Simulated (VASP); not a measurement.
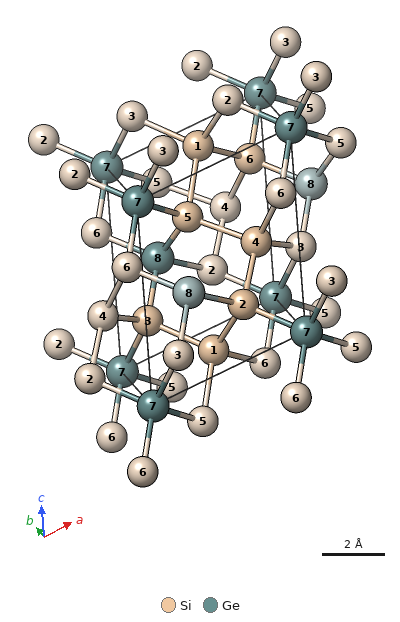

*The structure as given in the input (ball-and-stick view of the cell of the calculation, set on other vectors, seen slightly off an axis; neighbours outside the cell are drawn fainter; atoms are numbered from 1 in the order of the input). An atom can appear more than once, as a periodic image.*

Geometry relaxation, with input and output: GeSi3 (part 1 of 4)

System: GeSi3 (8 atoms in the cell).
Method: Kohn-Sham DFT of a periodic cell, PBE, VASP PAW PBE potentials, recommended, no spin polarisation (VASP 6.6.1).

The structure was built on a prototype by a generator; it need not be a known phase.

INCAR
```
SYSTEM = Si3Ge
  PREC = Normal
  ENCUT = 520
  EDIFF = 1E-5
  ISMEAR = 0
  SIGMA = 0.15
  LREAL = Auto
  LASPH = .True.
  NELM = 80
  ALGO = Fast
  ISIF = 3
  LWAVE = .False.
  LCHARG = .False.
  GGA = PE
  IBRION = 2
  NSW = 110
  EDIFFG = -0.03
  ISYM = 0
  KPAR = 8
```

KPOINTS
```
regular mesh
0
Gamma
  6 6 6
  0 0 0
```

POSCAR
```
Si3Ge
1.0
   -2.6524985600      2.7767879100      5.5696708300
    2.8994195800     -2.8197453100      5.7146273400
    2.6191198200      2.7863665700     -5.5911520900
Si Ge
6 2
Direct
    0.4981872800      0.5000911400      0.0067348000
    0.6446185900      0.6406751800      0.5312244000
    0.1183558000      0.1197039900      0.5088779800
    0.2598961300      0.7798511900      0.5158972200
    0.8865003600      0.3816609900      0.9885231700
    0.3830071500      0.8872826100      0.0106820100
    0.9924282800      0.0082617400      0.9955317700
    0.7274722400      0.2423477200      0.4766278300
```

Hardware: 8 threads of Intel Xeon (Sapphire Rapids), 256 GiB of memory available, shared host.

Run as:
```bash
cat potpaw_PBE.64/Si/POTCAR potpaw_PBE.64/Ge_d/POTCAR > POTCAR
mpirun -np 8 vasp_std > vasp.out
```

OSZICAR
```
N       E                     dE             d eps       ncg     rms          rms(c)
DAV:   1     0.388980961615E+03    0.38898E+03   -0.23573E+04  8595   0.269E+03
DAV:   2     0.245185552595E+02   -0.36446E+03   -0.35442E+03  7044   0.709E+02
DAV:   3    -0.380952344337E+02   -0.62614E+02   -0.61624E+02  8229   0.164E+02
DAV:   4    -0.411190715308E+02   -0.30238E+01   -0.30134E+01  8485   0.435E+01
DAV:   5    -0.412052287763E+02   -0.86157E-01   -0.86128E-01  8900   0.739E+00    0.840E+00
RMM:   6    -0.408182891310E+02    0.38694E+00   -0.23764E-01  8312   0.259E+00    0.507E+00
RMM:   7    -0.406429070780E+02    0.17538E+00   -0.58593E-01  8748   0.362E+00    0.337E-01
RMM:   8    -0.406486334702E+02   -0.57264E-02   -0.67164E-02  8293   0.161E+00    0.183E-01
RMM:   9    -0.406507809282E+02   -0.21475E-02   -0.25372E-02  9780   0.936E-01    0.212E-01
RMM:  10    -0.406512428435E+02   -0.46192E-03   -0.46485E-03 10778   0.382E-01    0.267E-01
RMM:  11    -0.406512574921E+02   -0.14649E-04   -0.66377E-04  8489   0.146E-01    0.244E-01
RMM:  12    -0.406512961204E+02   -0.38628E-04   -0.28840E-04  8380   0.113E-01    0.240E-01
RMM:  13    -0.406513481973E+02   -0.52077E-04   -0.55995E-05  7412   0.474E-02    0.251E-01
RMM:  14    -0.406513521416E+02   -0.39443E-05   -0.15807E-05  4475   0.232E-02
   1 F= -.40651352E+02 E0= -.40650406E+02  d E =-.406514E+02
       N       E                     dE             d eps       ncg     rms          rms(c)
DAV:   1    -0.415144474575E+02   -0.86310E+00   -0.57439E+01  8425   0.489E+01    0.410E+00
RMM:   2    -0.414273180533E+02    0.87129E-01   -0.23302E+00  8770   0.131E+01    0.237E+00
RMM:   3    -0.413199034540E+02    0.10741E+00   -0.82952E-01  8778   0.765E+00    0.499E-01
RMM:   4    -0.413267334355E+02   -0.68300E-02   -0.18338E-01  9087   0.415E+00    0.537E-01
RMM:   5    -0.413315110415E+02   -0.47776E-02   -0.60346E-02  9591   0.195E+00    0.381E-01
RMM:   6    -0.413323263646E+02   -0.81532E-03   -0.11438E-02 10102   0.790E-01    0.124E-01
RMM:   7    -0.413323592118E+02   -0.32847E-04   -0.14262E-03  9718   0.285E-01    0.258E-02
RMM:   8    -0.413323835525E+02   -0.24341E-04   -0.35767E-04 10221   0.131E-01    0.240E-02
RMM:   9    -0.413323857006E+02   -0.21481E-05   -0.43324E-05  5605   0.485E-02
   2 F= -.41332386E+02 E0= -.41332263E+02  d E =-.681034E+00
       N       E                     dE             d eps       ncg     rms          rms(c)
DAV:   1    -0.413401025325E+02   -0.77190E-02   -0.59973E-01  9836   0.546E+00    0.431E-01
RMM:   2    -0.413382416940E+02    0.18608E-02   -0.20108E-02  8758   0.127E+00    0.229E-01
RMM:   3    -0.413371856594E+02    0.10560E-02   -0.60615E-03  8778   0.658E-01    0.444E-02
RMM:   4    -0.413373184884E+02   -0.13283E-03   -0.20031E-03 10147   0.351E-01    0.409E-02
RMM:   5    -0.413373369260E+02   -0.18438E-04   -0.23391E-04  9248   0.109E-01    0.321E-02
RMM:   6    -0.413373402351E+02   -0.33092E-05   -0.47811E-05  7074   0.547E-02
   3 F= -.41337340E+02 E0= -.41337247E+02  d E =-.685988E+00
       N       E                     dE             d eps       ncg     rms          rms(c)
DAV:   1    -0.416690214881E+02   -0.33168E+00   -0.12586E+01  9986   0.249E+01    0.301E+00
RMM:   2    -0.415221040517E+02    0.14692E+00   -0.58256E-01  8757   0.676E+00    0.172E+00
RMM:   3    -0.414354552421E+02    0.86649E-01   -0.26302E-01  8748   0.350E+00    0.268E-01
RMM:   4    -0.414394299278E+02   -0.39747E-02   -0.47440E-02  9054   0.160E+00    0.222E-01
RMM:   5    -0.414401740427E+02   -0.74411E-03   -0.11044E-02 10326   0.732E-01    0.107E-01
RMM:   6    -0.414402715095E+02   -0.97467E-04   -0.12602E-03  9006   0.255E-01    0.343E-02
RMM:   7    -0.414402948211E+02   -0.23312E-04   -0.41901E-04  9349   0.142E-01    0.261E-02
RMM:   8    -0.414402967020E+02   -0.18809E-05   -0.98171E-05  8213   0.697E-02
   4 F= -.41440297E+02 E0= -.41440252E+02  d E =-.102956E+00
       N       E                     dE             d eps       ncg     rms          rms(c)
DAV:   1    -0.414507955883E+02   -0.10501E-01   -0.34957E-01  7975   0.391E+00    0.503E-01
RMM:   2    -0.414470027472E+02    0.37928E-02   -0.19322E-02  8748   0.124E+00    0.291E-01
RMM:   3    -0.414445639731E+02    0.24388E-02   -0.76636E-03  8748   0.588E-01    0.428E-02
RMM:   4    -0.414447003711E+02   -0.13640E-03   -0.15405E-03  9584   0.290E-01    0.348E-02
RMM:   5    -0.414447167079E+02   -0.16337E-04   -0.24633E-04  9170   0.105E-01    0.166E-02
RMM:   6    -0.414447206866E+02   -0.39787E-05   -0.37784E-05  6175   0.403E-02
   5 F= -.41444721E+02 E0= -.41444680E+02  d E =-.107380E+00
       N       E                     dE             d eps       ncg     rms          rms(c)
DAV:   1    -0.414778949060E+02   -0.33178E-01   -0.34644E+00 10076   0.129E+01    0.726E-01
RMM:   2    -0.414728569343E+02    0.50380E-02   -0.60248E-02  8729   0.218E+00    0.384E-01
RMM:   3    -0.414702081676E+02    0.26488E-02   -0.18334E-02  8857   0.118E+00    0.736E-02
RMM:   4    -0.414705114782E+02   -0.30331E-03   -0.52725E-03  9816   0.563E-01    0.631E-02
RMM:   5    -0.414705650030E+02   -0.53525E-04   -0.70350E-04 10254   0.190E-01    0.529E-02
RMM:   6    -0.414705676539E+02   -0.26509E-05   -0.15366E-04  8732   0.111E-01    0.202E-02
RMM:   7    -0.414705582399E+02    0.94140E-05   -0.49995E-05  6796   0.631E-02
   6 F= -.41470558E+02 E0= -.41470532E+02  d E =-.258376E-01
       N       E                     dE             d eps       ncg     rms          rms(c)
DAV:   1    -0.414716802693E+02   -0.11126E-02   -0.17222E-01  9238   0.279E+00    0.163E-01
RMM:   2    -0.414715150477E+02    0.16522E-03   -0.39848E-03  8724   0.559E-01    0.856E-02
RMM:   3    -0.414714025116E+02    0.11254E-03   -0.11216E-03  8898   0.287E-01    0.173E-02
RMM:   4    -0.414714306932E+02   -0.28182E-04   -0.41068E-04 10032   0.155E-01    0.158E-02
RMM:   5    -0.414714326523E+02   -0.19591E-05   -0.32872E-05  4886   0.451E-02
   7 F= -.41471433E+02 E0= -.41471406E+02  d E =-.267120E-01
       N       E                     dE             d eps       ncg     rms          rms(c)
DAV:   1    -0.414906080542E+02   -0.19177E-01   -0.10727E+00 10931   0.813E+00    0.678E-01
RMM:   2    -0.414817329789E+02    0.88751E-02   -0.21021E-02  8793   0.141E+00    0.359E-01
RMM:   3    -0.414787279082E+02    0.30051E-02   -0.11253E-02  8858   0.954E-01    0.648E-02
RMM:   4    -0.414786900536E+02    0.37855E-04   -0.21571E-03  8992   0.459E-01    0.560E-02
RMM:   5    -0.414787565343E+02   -0.66481E-04   -0.82516E-04  9470   0.218E-01    0.390E-02
RMM:   6    -0.414787729855E+02   -0.16451E-04   -0.11069E-04  7790   0.768E-02    0.698E-03
RMM:   7    -0.414787738358E+02   -0.85032E-06   -0.19912E-05  4374   0.336E-02
   8 F= -.41478774E+02 E0= -.41478746E+02  d E =-.734118E-02
       N       E                     dE             d eps       ncg     rms          rms(c)
DAV:   1    -0.414803380697E+02   -0.15651E-02   -0.96463E-02 11179   0.251E+00    0.202E-01
RMM:   2    -0.414795389917E+02    0.79908E-03   -0.18526E-03  8783   0.426E-01    0.107E-01
RMM:   3    -0.414792721394E+02    0.26685E-03   -0.10227E-03  8853   0.292E-01    0.194E-02
RMM:   4    -0.414792707086E+02    0.14308E-05   -0.19537E-04  8743   0.136E-01    0.167E-02
RMM:   5    -0.414792768870E+02   -0.61784E-05   -0.70860E-05  5878   0.676E-02
   9 F= -.41479277E+02 E0= -.41479248E+02  d E =-.784423E-02
       N       E                     dE             d eps       ncg     rms          rms(c)
DAV:   1    -0.414876973540E+02   -0.84266E-02   -0.10923E+00  9885   0.752E+00    0.420E-01
RMM:   2    -0.414856382475E+02    0.20591E-02   -0.19741E-02  8733   0.130E+00    0.217E-01
RMM:   3    -0.414848055996E+02    0.83265E-03   -0.63267E-03  8830   0.727E-01    0.423E-02
RMM:   4    -0.414849541552E+02   -0.14856E-03   -0.24630E-03  9803   0.391E-01    0.400E-02
RMM:   5    -0.414849744166E+02   -0.20261E-04   -0.28142E-04  9601   0.127E-01    0.336E-02
RMM:   6    -0.414849771506E+02   -0.27340E-05   -0.55004E-05  6967   0.701E-02
  10 F= -.41484977E+02 E0= -.41484952E+02  d E =-.570026E-02
       N       E                     dE             d eps       ncg     rms          rms(c)
DAV:   1    -0.414872290481E+02   -0.22546E-02   -0.61290E-01 10269   0.553E+00    0.316E-01
RMM:   2    -0.414860825190E+02    0.11465E-02   -0.11426E-02  8735   0.977E-01    0.164E-01
RMM:   3    -0.414856137619E+02    0.46876E-03   -0.37029E-03  8831   0.552E-01    0.323E-02
RMM:   4    -0.414857069228E+02   -0.93161E-04   -0.15027E-03  9851   0.302E-01    0.310E-02
RMM:   5    -0.414857163356E+02   -0.94128E-05   -0.14692E-04  8733   0.939E-02    0.256E-02
RMM:   6    -0.414857170135E+02   -0.67793E-06   -0.31261E-05  4914   0.496E-02
  11 F= -.41485717E+02 E0= -.41485693E+02  d E =-.644013E-02
       N       E                     dE             d eps       ncg     rms          rms(c)
DAV:   1    -0.414858469474E+02   -0.13061E-03   -0.18360E-02  9849   0.949E-01    0.545E-02
RMM:   2    -0.414858164618E+02    0.30486E-04   -0.34091E-04  8642   0.164E-01    0.284E-02
RMM:   3    -0.414858026815E+02    0.13780E-04   -0.10680E-04  8695   0.933E-02    0.538E-03
RMM:   4    -0.414858061120E+02   -0.34305E-05   -0.41542E-05  4959   0.524E-02
  12 F= -.41485806E+02 E0= -.41485782E+02  d E =-.652922E-02
       N       E                     dE             d eps       ncg     rms          rms(c)
DAV:   1    -0.414876391447E+02   -0.18365E-02   -0.45303E-01  8779   0.422E+00    0.210E-01
RMM:   2    -0.414875613345E+02    0.77810E-04   -0.74136E-03  8751   0.770E-01    0.119E-01
RMM:   3    -0.414873445226E+02    0.21681E-03   -0.27236E-03  9115   0.417E-01    0.235E-02
RMM:   4    -0.414874076389E+02   -0.63116E-04   -0.71221E-04  9705   0.213E-01    0.222E-02
RMM:   5    -0.414874147434E+02   -0.71045E-05   -0.75413E-05  8156   0.676E-02
  13 F= -.41487415E+02 E0= -.41487391E+02  d E =-.160863E-02
       N       E                     dE             d eps       ncg     rms          rms(c)
DAV:   1    -0.414874147431E+02   -0.71042E-05   -0.11994E-03  9252   0.225E-01    0.102E-02
RMM:   2    -0.414874156464E+02   -0.90324E-06   -0.25877E-05  4523   0.470E-02
  14 F= -.41487416E+02 E0= -.41487392E+02  d E =-.160953E-02
       N       E                     dE             d eps       ncg     rms          rms(c)
DAV:   1    -0.414893929409E+02   -0.19782E-02   -0.20124E-01  9126   0.329E+00    0.268E-01
RMM:   2    -0.414883750867E+02    0.10179E-02   -0.64951E-03  8754   0.773E-01    0.144E-01
RMM:   3    -0.414878839048E+02    0.49118E-03   -0.20322E-03  8771   0.385E-01    0.251E-02
RMM:   4    -0.414879343576E+02   -0.50453E-04   -0.72787E-04 10185   0.209E-01    0.232E-02
RMM:   5    -0.414879403581E+02   -0.60005E-05   -0.64131E-05  7348   0.590E-02
  15 F= -.41487940E+02 E0= -.41487916E+02  d E =-.524712E-03
       N       E                     dE             d eps       ncg     rms          rms(c)
DAV:   1    -0.414880708441E+02   -0.13649E-03   -0.14753E-02  9773   0.883E-01    0.636E-02
RMM:   2    -0.414880261635E+02    0.44681E-04   -0.40758E-04  8686   0.186E-01    0.352E-02
RMM:   3    -0.414879962254E+02    0.29938E-04   -0.12290E-04  8783   0.985E-02    0.622E-03
RMM:   4    -0.414879985949E+02   -0.23695E-05   -0.43557E-05  5546   0.533E-02
  16 F= -.41487999E+02 E0= -.41487975E+02  d E =-.582949E-03
```

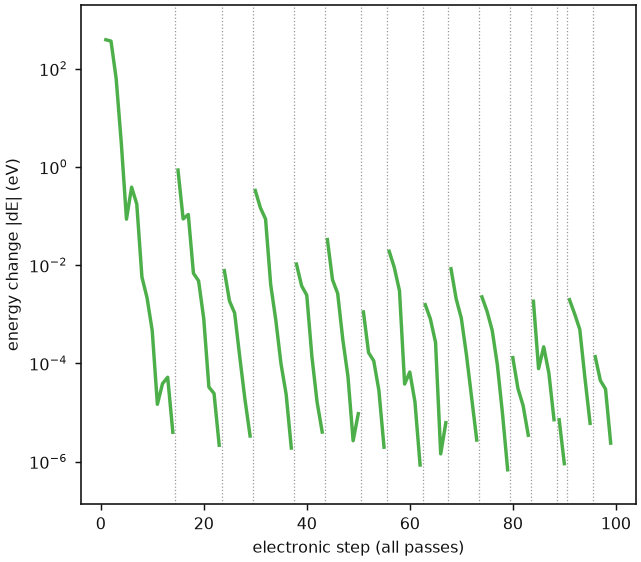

*Convergence of the self-consistent field: energy change |dE| against the electronic step. Each stretch between dotted lines is the SCF of one geometry step of a relaxation.*

The 16 ionic steps take 2 to 14 electronic steps each. The density is held fixed in the first few steps, and dE rises again when its update begins.

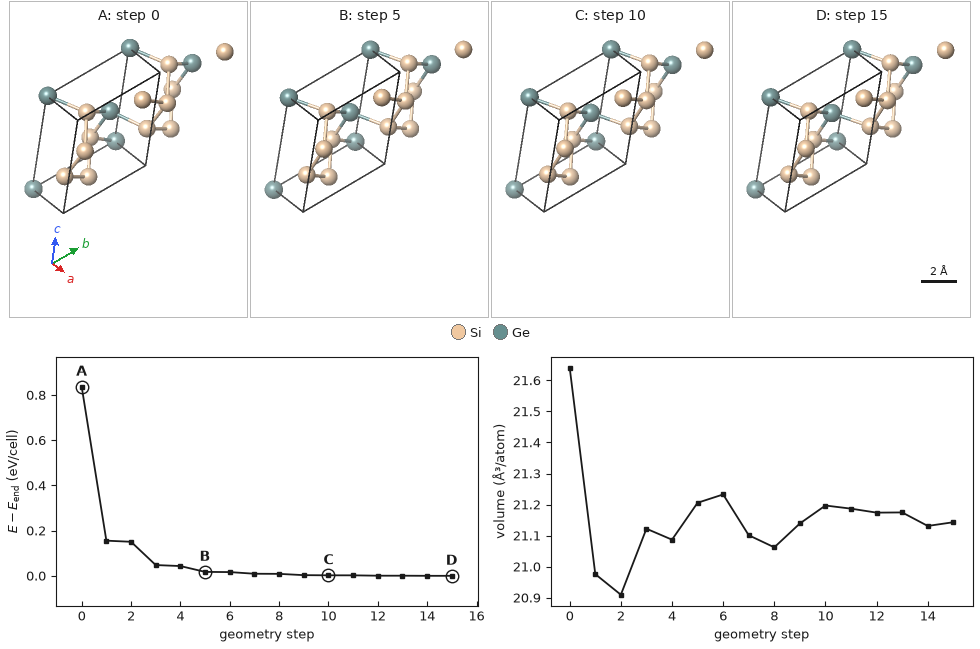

*Frames of the relaxation (ball-and-stick view of the reduced cell, repeated 1 × 2 × 1, seen slightly off an axis) above the curves, on which the letters mark them (steps are counted from 0).*

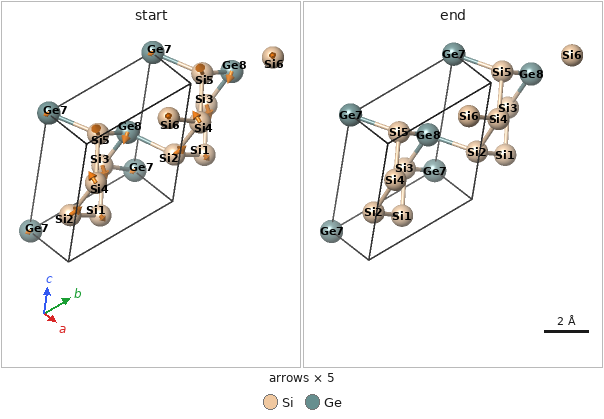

*Before (left) and after (right) the relaxation, at one scale (ball-and-stick view of the reduced cell, repeated 1 × 2 × 1, seen slightly off an axis). The orange arrows give the displacements (without the part carried along by the change of the cell), magnified 5 times.*

Over 15 geometry steps the energy falls by 0.837 eV per cell of the calculation. The largest force component goes from 1.9 to 0.023 eV/Å. The atom that moves furthest relative to the cell is Si5 (0.18 Å). Largest moves by element: Si 0.18 Å, Ge 0.13 Å. Cell: a 5.520 → 5.529 Å (+0.2 %), b 5.563 → 5.532 Å (−0.6 %), c 6.765 → 6.773 Å (+0.1 %), β 67.9° → 65.9°, γ 89.3° → 90.0°. Volume −2.3 %. Distances before and after: Si1–Si6 2.536 → 2.368 Å, Si1–Si5 2.529 → 2.369 Å, Si6–Ge8 2.271 → 2.420 Å, Si4–Si5 2.506 → 2.369 Å. Among the angles that change: Ge7–Si2–Ge8 119.0° → 107.8°, Si3–Ge8–Si5 100.6° → 108.7°, Si1–Si5–Ge7 101.5° → 109.6°. The space group stays P1 (No. 1). (Atoms are counted from 1 in the order of the input.)

Parts of OUTCAR
```
SYSTEM = Si3Ge
   PREC = Normal
   ENCUT = 520
   EDIFF = 1E-5
   ISMEAR = 0
   LREAL = Auto
   LASPH = .True.
   NELM = 80
   ISIF = 3
   GGA = PE
   IBRION = 2
   NSW = 110
   EDIFFG = -0.03
   ISYM = 0

 ion  position               nearest neighbor table
   1  0.498  0.500  0.007-   2 2.41   3 2.47   5 2.53   6 2.54
   2  0.645  0.641  0.531-   7 2.33   4 2.40   1 2.41   8 2.45
   3  0.118  0.120  0.509-   4 2.26   8 2.39   1 2.47   7 2.50
   4  0.260  0.780  0.516-   3 2.26   2 2.40   6 2.41   5 2.51
   5  0.887  0.382  0.989-   8 2.31   7 2.49   4 2.51   1 2.53
   6  0.383  0.887  0.011-   8 2.27   4 2.41   7 2.43   1 2.54
   7  0.992  0.008  0.996-   2 2.33   6 2.43   5 2.49   3 2.50
   8  0.727  0.242  0.477-   6 2.27   5 2.31   3 2.39   2 2.45

IMPORTANT INFORMATION: All symmetrisations will be switched off!
NOSYMM: (Re-)initialisation of all symmetry stuff for point group C_1.

----------------------------------------------------------------------------------------

                                     Primitive cell

  volume of cell :     173.1233

  direct lattice vectors                    reciprocal lattice vectors
    -2.652498560  2.776787910  5.569670830    -0.000909304  0.180093587  0.089324198
     2.899419580 -2.819745310  5.714627340     0.179320719  0.001402975  0.084700191
     2.619119820  2.786366570 -5.591152090     0.182375035  0.180835624 -0.003302288

  length of vectors
     6.765170572  7.001040148  6.773817903     0.201030692  0.198322997  0.256852256

  position of ions in fractional coordinates (direct lattice)
     0.498187280  0.500091140  0.006734800
     0.644618590  0.640675180  0.531224400
     0.118355800  0.119703990  0.508877980
     0.259896130  0.779851190  0.515897220
     0.886500360  0.381660990  0.988523170
     0.383007150  0.887282610  0.010682010
     0.992428280  0.008261740  0.995531770
     0.727472240  0.242347720  0.476627830

  ion indices of the primitive-cell ions
   primitive index   ion index
                 1           1
                 2           2
                 3           3
                 4           4
                 5           5
                 6           6
                 7           7
                 8           8

----------------------------------------------------------------------------------------

 KPOINTS: regular mesh

Automatic generation of k-mesh.
 Grid dimensions read from file:
 generate k-points for:    6    6    6

 Generating k-lattice:

  Cartesian coordinates                     Fractional coordinates (reciprocal lattice)
    -0.000151551  0.030015598  0.014887366     0.166666667  0.000000000  0.000000000
     0.029886786  0.000233829  0.014116699     0.000000000  0.166666667 -0.000000000
     0.030395839  0.030139271 -0.000550381    -0.000000000 -0.000000000  0.166666667

  Length of vectors
     0.033505115  0.033053833  0.042808709

  Shift w.r.t. Gamma in fractional coordinates (k-lattice)
     0.000000000  0.000000000  0.000000000

 Subroutine IBZKPT returns following result:
 ===========================================

 Found    112 irreducible k-points:
```

The PBE cell relaxation behind this (8 atoms in its input) took 11 min of wall time on 8 MPI ranks of Intel Xeon Platinum 8488C (Sapphire Rapids). The machine was shared with other jobs.

Checking the settings:

There is a warning in the output of the VASP run above:

```
You have a (more or less) 'small supercell' and for smaller cells
it is recommended to use the reciprocal-space projection scheme!
The real-space optimization is not efficient for small cells and it
is also less accurate ...
Therefore, set LREAL=.FALSE. in the INCAR file.
```

LREAL = Auto evaluates the projectors on a real-space grid. That approximation is meant to save time in large cells, and LREAL = .FALSE. avoids its error.

The run was repeated with this line in the INCAR, all else as before:

```
LREAL = .FALSE.
```

The warning no longer appears.

|  | first run | second run |
| --- | --- | --- |
| energy per atom, σ → 0 (eV) | -5.1860 | -5.1857 |
| relaxed length of the first cell vector (Å) | 6.773 | 6.770 |
| relaxed length of the third cell vector (Å) | 6.773 | 6.769 |

Here the values hardly move, which could only be known by checking. The table's cell vectors are those of the input file, which needn't be the axes named or drawn above.

Both runs used VASP 6.6.1, the later one in a build with local bug fixes. The second took 60 min on one core of an Intel Xeon Platinum 8375C, on a shared host.
